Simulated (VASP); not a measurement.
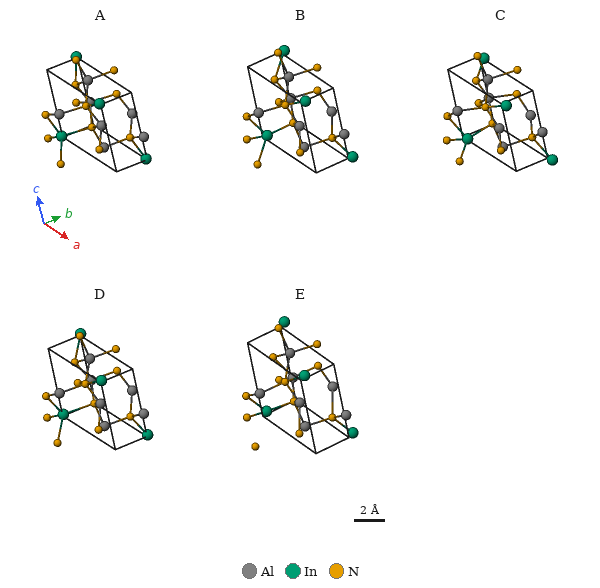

5 geometries from one relaxation of a crystal of Al$_{3}$InN$_{4}$ (a generated structure, set up in P1), in shuffled order. A ball-and-stick model of the cell of the calculation, reduced to other axes, seen slightly off an axis. Lengths and directions refer to the drawn axes.

The run lets cell and atoms move.

Method: Kohn-Sham DFT of a periodic cell, PBE, VASP PAW PBE potentials, recommended (VASP). Set-up: plane-wave cutoff 520 eV; k-point mesh 5 × 5 × 5; occupations gaussian; smearing width 0.05 eV; no spin polarisation.

Q: Put them in the order of the run, from the start to the converged end.

A: C, E, B, D, A. They are steps 0, 1, 2, 4, 15, at +6.194 eV per cell of the calculation, +3.888 eV per cell of the calculation, +2.618 eV per cell of the calculation, +0.742 eV per cell of the calculation relative to the last. The atom that moves furthest relative to the cell is the In atom (0.46 Å roughly along −a). By element the largest moves are In 0.46 Å, Al 0.35 Å, N 0.29 Å. The volume changes by −3.9 %, with a 4.547 → 4.568 Å (+0.5 %), b 4.682 → 4.567 Å (−2.5 %), c 5.576 → 5.556 Å (−0.4 %), α 113.5° → 114.3°, β 112.9° → 114.2°, γ 90.7° → 90.0°. Among the contacts that change: Al–N 2.296 → 1.903 Å, In–N 2.538 → 2.153 Å, Al–N 2.308 → 1.927 Å, In–N 1.781 → 2.152 Å. Among the angles between lasting bonds that change: N–In–N 138.9° → 108.9°, Al–N–In 88.7° → 105.3°, N–Al–N 123.2° → 107.0°. The space group (tolerance 0.01 Å) goes from P1 (No. 1) to I-42m (No. 121). The energy falls by 6.194 eV per cell of the calculation in 15 geometry steps. The largest force component goes from 8.1 to 0.019 eV/Å. Pressure: 12.46 GPa at the start and 0.09 GPa at the end.

Cost: the PBE cell relaxation behind this (8 atoms in its input) took 18 min (wall time) on 2 MPI ranks of Intel Xeon Platinum 8375C (Ice Lake). Command: `mpirun -np 2 vasp_std > vasp.out`. The host was shared with other jobs, which can slow a run.

Checking the settings:

The output of the VASP run above holds a warning:

```
You have a (more or less) 'small supercell' and for smaller cells
it is recommended to use the reciprocal-space projection scheme!
The real-space optimization is not efficient for small cells and it
is also less accurate ...
Therefore, set LREAL=.FALSE. in the INCAR file.
```

LREAL = Auto evaluates the projectors on a real-space grid. That approximation is meant to save time in large cells, and LREAL = .FALSE. avoids its error.

The run was repeated with this line in the INCAR, all else as before:

```
LREAL = .FALSE.
```

The warning no longer appears.

|  | first run | second run |
| --- | --- | --- |
| relaxed length of the first cell vector (Å) | 5.556 | 5.557 |

Here the values hardly move, which could only be known by checking. The table's cell vectors are those of the input file, which needn't be the axes named or drawn above.

Both runs used VASP 6.6.1, the later one in a build with local bug fixes. The second took 32 min on one core of an Intel Xeon Platinum 8375C, on a shared host.
